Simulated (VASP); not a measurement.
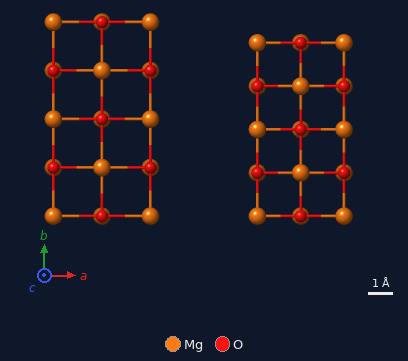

Two geometries of crystalline MgO (set up in Fm-3m), drawn at one scale. One is the start of a relaxation, the other its converged end. Style: ball-and-stick. Shown: the conventional cell (4 times the calculation's cell), repeated 1 × 2 × 1 with one cell outlined, along the c axis. Lengths and directions refer to the drawn axes.

Method: Kohn-Sham DFT of a periodic cell, PBE, VASP PAW PBE potentials, recommended in VASP 6.6.1. Set-up: plane-wave cutoff 200 eV; k-point mesh 12 × 12 × 12; occupations gaussian; smearing width 0.02 eV; no spin polarisation.

**Which geometry has the lower energy?**

The right one is the relaxed one. The run lets cell and atoms move. The atoms keep their places relative to the cell (all moves are under 0.005 Å). The drawn cell changes as follows: a = b = c 4.217 → 3.765 Å (−10.7 %); the volume changes by −28.8 %. Among the contacts that change: Mg–Mg 2.982 → 2.662 Å, Mg–O 2.108 → 1.883 Å. The space group stays Fm-3m (No. 225). The energy falls by 1639 meV per atom in 23 geometry steps. All forces vanish by symmetry, so only the cell relaxes. The pressure goes from −159.78 to 0.60 GPa. At step 1 the optimiser overshot: the energy rose above the start, and the next steps came back. The volume changes by over a tenth within one run on a fixed set of plane waves, so the end point should be relaxed again from the new cell. It ran on 1 thread of AMD EPYC 7R43 64-Core Processor (Zen 3) (shared host).

Timing: the PBE cell relaxation behind this (2 atoms in its input) took 72 s of wall time on one MPI rank of AMD EPYC 7R43 (Zen 3). Launch command: `mpirun -np 1 vasp_std > vasp.out`. The machine was shared, so the time is rough.

Checking the settings:

A setting needs another look in the VASP run above. ENCUT = 200 eV lies below the default cutoff (ENMAX) of the O potential. An incomplete basis shows most in the stress, where it acts as a false pressure (Pulay stress), and so also in a relaxed cell. The usual choice for stresses is about 1.3 times the largest ENMAX.

So the calculation was run again with this line in the INCAR, and nothing else changed:

```
ENCUT = 520
```

|  | first run | second run |
| --- | --- | --- |
| relaxed volume per atom (Å³) | 6.67 | 9.54 |
| relaxed length of the first cell vector (Å) | 2.662 | 2.999 |
| gap on the k mesh (eV) | 8.43 | 4.53 |

With the change the relaxed volume per atom grows by 2.87 Å³ (43 %) and the gap falls by 3.90 eV. As far as this setting goes, the second run's values are the better ones. The other settings and the input cell are as before, and weren't tested. The table's cell vectors are those of the input file, which needn't be the axes named or drawn above.

Both runs used VASP 6.6.1, the later one in a build with local bug fixes that don't change this comparison. The second took 17 s on one core of an Intel Xeon Platinum 8259CL, on a shared host.
